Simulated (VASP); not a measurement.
**Re: geometry relaxation (part 4 of 4)**

The same run, continued: Re (slab, 5 atoms in the cell); Kohn-Sham DFT of a periodic cell, PBE with D4, VASP PAW PBE potentials, recommended, no spin polarisation (VASP 6.6.1); cutoff 520 eV, 11×11×1 k-mesh, Gaussian smearing of 0.05 eV. The structure derives from an entry of the Crystallography Open Database. It belongs to a series of runs on one base structure; here: the (1 1 1) slab of Re, cut from the database cell, not relaxed.

Geometry of the input (Å; fractional positions):
```
2.7931  -0.0000  0.0000
-1.3965  2.4189  -0.0000
0.0000  0.0000  24.1221
Re 0.6667  0.3333  0.3109
Re 0.3333  0.6667  0.4055
Re 0.0000  0.0000  0.5000
Re 0.6667  0.3333  0.5945
Re 0.3333  0.6667  0.6891
```

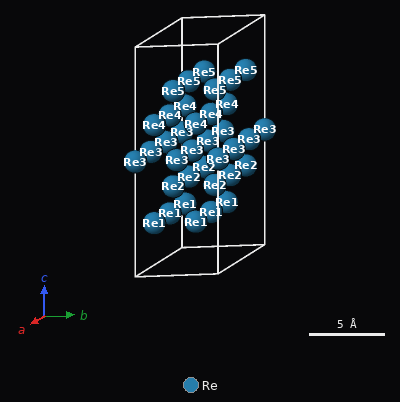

Fig. 1: The geometry at step 7, counting from 0 (spheres-only view of the 3 × 2 repeat of the cell, with the vacuum cut short, seen slightly off an axis; atoms are numbered from 1 in the order of the input).

## Parts of OUTCAR, continued
```
 -----------------------------------------------------------------------------------
    total drift:                                0.000000     -0.000000     -0.002822

  FREE ENERGIE OF THE ION-ELECTRON SYSTEM (eV)
  ---------------------------------------------------
  free  energy   TOTEN  =       -62.3427596468 eV

  energy  without entropy=      -62.3364619836  energy(sigma->0) =      -62.33961082

--------------------------------------- Ionic step       14  -------------------------------------------

 number of electron      34.9999998 magnetization

------------------------ aborting loop because EDIFF is reached ----------------------------------------

  DFT-D4 for vdW energy calculation

  Edisp (eV):   -2.81086

  FORCE on cell =-STRESS in cart. coord.  units (eV):
  Direction    XX          YY          ZZ          XY          YZ          ZX
  --------------------------------------------------------------------------------------
  -------------------------------------------------------------------------------------
  Total      -9.81194    -9.81194    -3.35095    -0.00000     0.00000    -0.00000
  in kB     -96.46175   -96.46175   -32.94335    -0.00000     0.00000    -0.00000
  external pressure =      -75.29 kB  Pullay stress =        0.00 kB

 VOLUME and BASIS-vectors are now :
 -----------------------------------------------------------------------------
  energy-cutoff  :      520.00
  volume of cell :      162.97
      direct lattice vectors                 reciprocal lattice vectors
     2.793071786  0.000000000  0.000000000     0.358028750  0.206707995  0.000000000
    -1.396535893  2.418871121  0.000000000     0.000000000  0.413415990  0.000000000
     0.000000000  0.000000000 24.122134253     0.000000000  0.000000000  0.041455702

 POSITION                                       TOTAL-FORCE (eV/Angst)
 -----------------------------------------------------------------------------------
      1.39654      0.80629      7.50000         0.000000     -0.000000      1.506953
     -0.00000      1.61258      9.78053        -0.000000     -0.000000     -1.547155
      0.00000      0.00000     11.98589        -0.000000      0.000000      0.020702
      1.39654      0.80629     14.26498         0.000000     -0.000000      0.005835
     -0.00000      1.61258     16.36341         0.000000     -0.000000      0.013665
 -----------------------------------------------------------------------------------
    total drift:                                0.000000     -0.000000     -0.001328

  FREE ENERGIE OF THE ION-ELECTRON SYSTEM (eV)
  ---------------------------------------------------
  free  energy   TOTEN  =       -62.3428041343 eV

  energy  without entropy=      -62.3364407997  energy(sigma->0) =      -62.33962247

--------------------------------------- Ionic step       15  -------------------------------------------

 number of electron      34.9999998 magnetization

 dipolmoment           0.000000      0.000000     -0.009141 electrons x Angstroem

 Free energy of the ion-electron system (eV)
  ---------------------------------------------------
  ext. energy  EPLUGINS =         0.00000000
  ---------------------------------------------------
  free energy    TOTEN  =       -59.53316872 eV

  energy without entropy =      -59.52661562  energy(sigma->0) =      -59.52989217

 E-fermi :   0.9363     XC(G=0):  -7.1496

 val. band max:        0.9314412682   @ k =   0.3636   0.2727   0.0000
 cond. band min:       0.9517283674   @ k =   0.2727   0.2727   0.0000
 fundamental gap:      0.0202870992
 Fermi energy:         0.9363412530

 k-point     1 :       0.0000    0.0000    0.0000
  band No.  band energies     occupation
      1      -8.6634      2.00000
      2      -7.6306      2.00000
      3      -6.3346      2.00000
      4      -5.6660      2.00000
      5      -5.6149      2.00000
      6      -1.5534      2.00000
      7      -1.1131      2.00000
      8      -1.1097      2.00000
      9      -1.1097      2.00000
     10      -0.8927      2.00000
     11      -0.8927      2.00000
     12      -0.7774      2.00000
     13      -0.7774      2.00000
     14      -0.7720      2.00000
     15      -0.4946      2.00000
     16      -0.3504      2.00000
     17      -0.3504      2.00000
     18      -0.1548      2.00000
     19      -0.1548      2.00000
     20       0.8530      1.98157
     21       1.5529      0.00000

 k-point     2 :       0.0909    0.0000    0.0000
  band No.  band energies     occupation
      1      -8.3455      2.00000
      2      -7.3241      2.00000
      3      -6.0246      2.00000
      4      -5.3473      2.00000
      5      -5.2907      2.00000
      6      -1.9170      2.00000
      7      -1.5557      2.00000
      8      -1.4189      2.00000
      9      -1.2097      2.00000
     10      -0.9670      2.00000
     11      -0.8499      2.00000
     12      -0.7740      2.00000
     13      -0.7200      2.00000
     14      -0.5029      2.00000
     15      -0.3952      2.00000
     16      -0.3011      2.00000
     17      -0.1937      2.00000
     18      -0.1425      2.00000
     19       0.1178      2.00000
     20       0.4705      2.00000
     21       0.9676      0.37724

 k-point     3 :       0.1818   -0.0000    0.0000
  band No.  band energies     occupation
      1      -7.4764      2.00000
      2      -6.5209      2.00000
      3      -5.2681      2.00000
      4      -4.5864      2.00000
      5      -4.4429      2.00000
      6      -2.6755      2.00000
      7      -2.2648      2.00000
      8      -2.0226      2.00000
      9      -1.9219      2.00000
     10      -1.3679      2.00000
     11      -0.9866      2.00000
     12      -0.7513      2.00000
     13      -0.4617      2.00000
     14      -0.4523      2.00000
     15      -0.0707      2.00000
     16      -0.0652      2.00000
     17       0.0681      2.00000
     18       0.1642      2.00000
     19       0.3351      2.00000
     20       0.5128      2.00000
     21       0.9033      1.64982

 k-point     4 :       0.2727   -0.0000    0.0000
  band No.  band energies     occupation
      1      -6.3621      2.00000
      2      -5.6356      2.00000
      3      -4.7889      2.00000
      4      -4.1734      2.00000
      5      -3.7086      2.00000
      6      -3.4886      2.00000
      7      -2.8918      2.00000
      8      -2.3998      2.00000
      9      -1.9975      2.00000
     10      -1.5498      2.00000
     11      -0.8586      2.00000
     12      -0.7871      2.00000
     13      -0.6373      2.00000
     14      -0.5203      2.00000
     15      -0.4437      2.00000
     16      -0.2307      2.00000
     17       0.1568      2.00000
     18       0.9053      1.61970
     19       1.2975      0.00000
     20       1.4297      0.00000
     21       1.6814      0.00000

 k-point     5 :       0.3636    0.0000    0.0000
  band No.  band energies     occupation
      1      -5.6231      2.00000
      2      -5.2430      2.00000
      3      -4.9119      2.00000
      4      -4.3579      2.00000
      5      -4.1540      2.00000
      6      -3.8337      2.00000
      7      -3.4226      2.00000
      8      -2.4728      2.00000
      9      -1.6995      2.00000
     10      -1.0504      2.00000
     11      -0.9422      2.00000
     12      -0.8096      2.00000
     13      -0.7009      2.00000
     14      -0.0206      2.00000
     15      -0.0075      2.00000
     16       0.4470      2.00000
     17       0.8201      1.99899
     18       1.3141      0.00000
     19       2.5097      0.00000
     20       2.5380      0.00000
     21       2.9014      0.00000

 [... the levels of 10 k-points are left out ...]

 k-point    16 :       0.3636    0.2727    0.0000
  band No.  band energies     occupation
      1      -4.1911      2.00000
      2      -3.9133      2.00000
      3      -3.6196      2.00000
      4      -3.5122      2.00000
      5      -3.2746      2.00000
      6      -3.1236      2.00000
      7      -2.8638      2.00000
      8      -2.7538      2.00000
      9      -2.5069      2.00000
     10      -1.6517      2.00000
     11      -1.4673      2.00000
     12      -1.1796      2.00000
     13      -0.7570      2.00000
     14      -0.6280      2.00000
     15      -0.3102      2.00000
     16      -0.2058      2.00000
     17       0.9314      1.11023
     18       1.2842      0.00000
     19       1.7336      0.00000
     20       2.2257      0.00000
     21       2.8498      0.00000

------------------------ aborting loop because EDIFF is reached ----------------------------------------

 vacuum level on the upper side and lower side of the slab       (xc-potential included)        -0.235         0.003

  DFT-D4 for vdW energy calculation

  Edisp (eV):   -2.80972

  FORCE on cell =-STRESS in cart. coord.  units (eV):
  Direction    XX          YY          ZZ          XY          YZ          ZX
  --------------------------------------------------------------------------------------
  -------------------------------------------------------------------------------------
  Total      -9.87044    -9.87044    -3.45301    -0.00000     0.00000    -0.00000
  in kB     -97.03685   -97.03685   -33.94676    -0.00000     0.00000    -0.00000
  external pressure =      -76.01 kB  Pullay stress =        0.00 kB

 VOLUME and BASIS-vectors are now :
 -----------------------------------------------------------------------------
  energy-cutoff  :      520.00
  volume of cell :      162.97
      direct lattice vectors                 reciprocal lattice vectors
     2.793071786  0.000000000  0.000000000     0.358028750  0.206707995  0.000000000
    -1.396535893  2.418871121  0.000000000     0.000000000  0.413415990  0.000000000
     0.000000000  0.000000000 24.122134253     0.000000000  0.000000000  0.041455702

 POSITION                                       TOTAL-FORCE (eV/Angst)
 -----------------------------------------------------------------------------------
      1.39654      0.80629      7.50000         0.000000      0.000000      1.510483
     -0.00000      1.61258      9.78053         0.000000      0.000000     -1.529892
      0.00000      0.00000     11.98836        -0.000000     -0.000000      0.011207
      1.39654      0.80629     14.26876         0.000000     -0.000000      0.003281
     -0.00000      1.61258     16.36774        -0.000000     -0.000000      0.004921
 -----------------------------------------------------------------------------------
    total drift:                                0.000000     -0.000000     -0.000076

  FREE ENERGIE OF THE ION-ELECTRON SYSTEM (eV)
  ---------------------------------------------------
  free  energy   TOTEN  =       -62.3428927988 eV

  energy  without entropy=      -62.3363396912  energy(sigma->0) =      -62.33961625

 reached required accuracy - stopping structural energy minimisation

 vacuum level on the upper side and lower side of the slab         5.818         6.061
```

## CONTCAR
```
Re
   1.00000000000000
     2.7930717857000000    0.0000000000000000    0.0000000000000000
    -1.3965358928000000    2.4188711210000000    0.0000000000000000
     0.0000000000000000    0.0000000000000000   24.1221342531999987
  Re
     5
Selective dynamics
Direct
     0.6666666667000030    0.3333333332999970    0.3109177620999972   F   F   F
     0.3333333332999970    0.6666666667000030    0.4054588811000031   F   F   F
     0.0000000000000000    0.0000000000000000    0.4969856853324421   T   T   T
     0.6666666667000030    0.3333333332999970    0.5915215758978353   T   T   T
     0.3333333332999970    0.6666666667000030    0.6785360491786180   T   T   T

  0.00000000E+00  0.00000000E+00  0.00000000E+00
  0.00000000E+00  0.00000000E+00  0.00000000E+00
  0.00000000E+00  0.00000000E+00  0.00000000E+00
  0.00000000E+00  0.00000000E+00  0.00000000E+00
  0.00000000E+00  0.00000000E+00  0.00000000E+00
```

## Trajectory as extended XYZ (Å, eV, eV/Å), 15 frames, from step=0 to step=14
```
5
Lattice="2.7931 0.0000 0.0000 -1.3965 2.4189 0.0000 0.0000 0.0000 24.1221" Properties=species:S:1:pos:R:3:forces:R:3 step=0 energy=-62.16374
Re    1.3965    0.8063    7.5000    0.0000   0.0000   1.6605
Re    0.0000    1.6126    9.7805    0.0000   0.0000  -1.2105
Re    0.0000    0.0000   12.0611    0.0000   0.0000  -0.0097
Re    1.3965    0.8063   14.3416    0.0000   0.0000   1.2264
Re    0.0000    1.6126   16.6221    0.0000   0.0000  -1.6667
5
Lattice="2.7931 0.0000 0.0000 -1.3965 2.4189 0.0000 0.0000 0.0000 24.1221" Properties=species:S:1:pos:R:3:forces:R:3 step=1 energy=-62.29717
Re    1.3965    0.8063    7.5000    0.0000   0.0000   1.6413
Re    0.0000    1.6126    9.7805    0.0000   0.0000  -1.0726
Re   -1.3965    2.4189   12.0606    0.0000   0.0000  -0.0484
Re    1.3965    0.8063   14.4008    0.0000   0.0000   0.0405
Re    0.0000    1.6126   16.5417    0.0000   0.0000  -0.5608
5
Lattice="2.7931 0.0000 0.0000 -1.3965 2.4189 0.0000 0.0000 0.0000 24.1221" Properties=species:S:1:pos:R:3:forces:R:3 step=2 energy=-62.30243
Re    1.3965    0.8063    7.5000    0.0000   0.0000   1.6477
Re    0.0000    1.6126    9.7805    0.0000   0.0000  -1.0415
Re    0.0000    0.0000   12.0605    0.0000   0.0000  -0.0629
Re    1.3965    0.8063   14.4144    0.0000   0.0000  -0.3265
Re    0.0000    1.6126   16.5232    0.0000   0.0000  -0.2167
5
Lattice="2.7931 0.0000 0.0000 -1.3965 2.4189 0.0000 0.0000 0.0000 24.1221" Properties=species:S:1:pos:R:3:forces:R:3 step=3 energy=-62.30242
Re    1.3965    0.8063    7.5000    0.0000   0.0000   1.6477
Re    0.0000    1.6126    9.7805    0.0000   0.0000  -1.0446
Re    0.0000    0.0000   12.0605    0.0000   0.0000  -0.0609
Re    1.3965    0.8063   14.4129    0.0000   0.0000  -0.2863
Re    0.0000    1.6126   16.5252    0.0000   0.0000  -0.2558
5
Lattice="2.7931 0.0000 0.0000 -1.3965 2.4189 0.0000 0.0000 0.0000 24.1221" Properties=species:S:1:pos:R:3:forces:R:3 step=4 energy=-62.30965
Re    1.3965    0.8063    7.5000    0.0000   0.0000   1.6339
Re    0.0000    1.6126    9.7805    0.0000   0.0000  -1.0728
Re   -1.3965    2.4189   12.0574    0.0000   0.0000  -0.0911
Re    1.3965    0.8063   14.3996    0.0000   0.0000  -0.2443
Re    0.0000    1.6126   16.5109    0.0000   0.0000  -0.2258
5
Lattice="2.7931 0.0000 0.0000 -1.3965 2.4189 0.0000 0.0000 0.0000 24.1221" Properties=species:S:1:pos:R:3:forces:R:3 step=5 energy=-62.32603
Re    1.3965    0.8063    7.5000    0.0000   0.0000   1.5998
Re    0.0000    1.6126    9.7805    0.0000   0.0000  -1.1639
Re    0.0000    0.0000   12.0482    0.0000   0.0000  -0.1811
Re    1.3965    0.8063   14.3597    0.0000   0.0000  -0.1180
Re    0.0000    1.6126   16.4679    0.0000   0.0000  -0.1368
5
Lattice="2.7931 0.0000 0.0000 -1.3965 2.4189 0.0000 0.0000 0.0000 24.1221" Properties=species:S:1:pos:R:3:forces:R:3 step=6 energy=-62.33544
Re    1.3965    0.8063    7.5000    0.0000   0.0000   1.6018
Re    0.0000    1.6126    9.7805    0.0000   0.0000  -1.3567
Re   -1.3965    2.4189   12.0298    0.0000   0.0000  -0.4107
Re    1.3965    0.8063   14.2800    0.0000   0.0000   0.1481
Re    0.0000    1.6126   16.3820    0.0000   0.0000   0.0175
5
Lattice="2.7931 0.0000 0.0000 -1.3965 2.4189 0.0000 0.0000 0.0000 24.1221" Properties=species:S:1:pos:R:3:forces:R:3 step=7 energy=-62.34102
Re    1.3965    0.8063    7.5000    0.0000   0.0000   1.5521
Re    0.0000    1.6126    9.7805    0.0000   0.0000  -1.4594
Re    0.0000    0.0000   12.0054    0.0000   0.0000  -0.2027
Re    1.3965    0.8063   14.2689    0.0000   0.0000   0.0202
Re    0.0000    1.6126   16.3631    0.0000   0.0000   0.0897
5
Lattice="2.7931 0.0000 0.0000 -1.3965 2.4189 0.0000 0.0000 0.0000 24.1221" Properties=species:S:1:pos:R:3:forces:R:3 step=8 energy=-62.34188
Re    1.3965    0.8063    7.5000    0.0000   0.0000   1.5227
Re    0.0000    1.6126    9.7805    0.0000   0.0000  -1.5263
Re   -1.3965    2.4189   11.9919    0.0000   0.0000  -0.0798
Re    1.3965    0.8063   14.2628    0.0000   0.0000  -0.0491
Re    0.0000    1.6126   16.3526    0.0000   0.0000   0.1326
5
Lattice="2.7931 0.0000 0.0000 -1.3965 2.4189 0.0000 0.0000 0.0000 24.1221" Properties=species:S:1:pos:R:3:forces:R:3 step=9 energy=-62.34265
Re    1.3965    0.8063    7.5000    0.0000   0.0000   1.5145
Re    0.0000    1.6126    9.7805    0.0000   0.0000  -1.5466
Re    0.0000    0.0000   11.9877    0.0000   0.0000  -0.0262
Re    1.3965    0.8063   14.2602    0.0000   0.0000   0.0495
Re    0.0000    1.6126   16.3600    0.0000   0.0000   0.0089
5
Lattice="2.7931 0.0000 0.0000 -1.3965 2.4189 0.0000 0.0000 0.0000 24.1221" Properties=species:S:1:pos:R:3:forces:R:3 step=10 energy=-62.34265
Re    1.3965    0.8063    7.5000    0.0000   0.0000   1.5142
Re    0.0000    1.6126    9.7805    0.0000   0.0000  -1.5490
Re    0.0000    0.0000   11.9876    0.0000   0.0000  -0.0232
Re    1.3965    0.8063   14.2601    0.0000   0.0000   0.0526
Re    0.0000    1.6126   16.3602    0.0000   0.0000   0.0054
5
Lattice="2.7931 0.0000 0.0000 -1.3965 2.4189 0.0000 0.0000 0.0000 24.1221" Properties=species:S:1:pos:R:3:forces:R:3 step=11 energy=-62.34276
Re    1.3965    0.8063    7.5000    0.0000   0.0000   1.5075
Re    0.0000    1.6126    9.7805    0.0000   0.0000  -1.5522
Re    0.0000    0.0000   11.9858    0.0000   0.0000   0.0100
Re    1.3965    0.8063   14.2627    0.0000   0.0000   0.0209
Re    0.0000    1.6126   16.3615    0.0000   0.0000   0.0138
5
Lattice="2.7931 0.0000 0.0000 -1.3965 2.4189 0.0000 0.0000 0.0000 24.1221" Properties=species:S:1:pos:R:3:forces:R:3 step=12 energy=-62.34276
Re    1.3965    0.8063    7.5000    0.0000   0.0000   1.5060
Re    0.0000    1.6126    9.7805    0.0000   0.0000  -1.5534
Re    0.0000    0.0000   11.9851    0.0000   0.0000   0.0247
Re    1.3965    0.8063   14.2637    0.0000   0.0000   0.0059
Re    0.0000    1.6126   16.3620    0.0000   0.0000   0.0168
5
Lattice="2.7931 0.0000 0.0000 -1.3965 2.4189 0.0000 0.0000 0.0000 24.1221" Properties=species:S:1:pos:R:3:forces:R:3 step=13 energy=-62.34280
Re    1.3965    0.8063    7.5000    0.0000   0.0000   1.5070
Re    0.0000    1.6126    9.7805    0.0000   0.0000  -1.5472
Re    0.0000    0.0000   11.9859    0.0000   0.0000   0.0207
Re    1.3965    0.8063   14.2650    0.0000   0.0000   0.0058
Re    0.0000    1.6126   16.3634    0.0000   0.0000   0.0137
5
Lattice="2.7931 0.0000 0.0000 -1.3965 2.4189 0.0000 0.0000 0.0000 24.1221" Properties=species:S:1:pos:R:3:forces:R:3 step=14 energy=-62.34289
Re    1.3965    0.8063    7.5000    0.0000   0.0000   1.5105
Re    0.0000    1.6126    9.7805    0.0000   0.0000  -1.5299
Re    0.0000    0.0000   11.9884    0.0000   0.0000   0.0112
Re    1.3965    0.8063   14.2688    0.0000   0.0000   0.0033
Re    0.0000    1.6126   16.3677    0.0000   0.0000   0.0049
```

## Key numbers

| quantity | value |
| --- | --- |
| outcome | converged |
| electrons treated | 35 |
| free energy | −62.3429 eV |
| dispersion energy | −2.8097 eV |
| Fermi energy | 0.936 eV |
| gap on the k-point mesh | none (metallic) |
| final volume | 162.97 Å³ |
| largest force (length of the vector) at the end, held atoms and coordinates included | 1.530 eV/Å |
| hardware | 1 thread of Intel Xeon (Sapphire Rapids), 64 GiB of memory available, shared host |
| wall time | 21 min |
| peak memory | 0.34 GiB |

## Notes

Spin–orbit coupling is left out, which matters for Re.

A second look at the settings:

The output of the VASP run above holds a warning:

```
Your highest band is occupied at some k-points! Unless you are
performing a calculation for an insulator or semiconductor, without
unoccupied bands, you have included TOO FEW BANDS!! Please increase
the parameter NBANDS in file INCAR to ensure that the highest band
is unoccupied at all k-points. It is always recommended to include
a few unoccupied bands to accelerate the convergence of
molecular-dynamics runs (even for insulators or semiconductors),
since the presence of unoccupied bands improves wavefunction
prediction and helps to suppress 'band-crossings'.
```

With 21 bands the highest one wasn't always empty. A run without an empty band can't tell whether further states should be occupied, and if they should, its results are off.

The run was repeated with this line in the INCAR, and nothing else changed:

```
NBANDS = 30
```

The warning no longer appears.

|  | first run | second run |
| --- | --- | --- |
| energy per atom, σ → 0 (eV) | -12.4679 | -12.4679 |
| pressure (GPa) | -7.60 | -7.52 |

Here the values hardly move, which could only be known by checking.

Both runs used VASP 6.6.1, the later one in a build with local bug fixes. The second took 20 min on one core of an Intel Xeon Platinum 8375C, on a shared host.

The run was started with:

```sh
cat potpaw_PBE.64/Re/POTCAR > POTCAR
mpirun -np 1 vasp_std > vasp.out
```
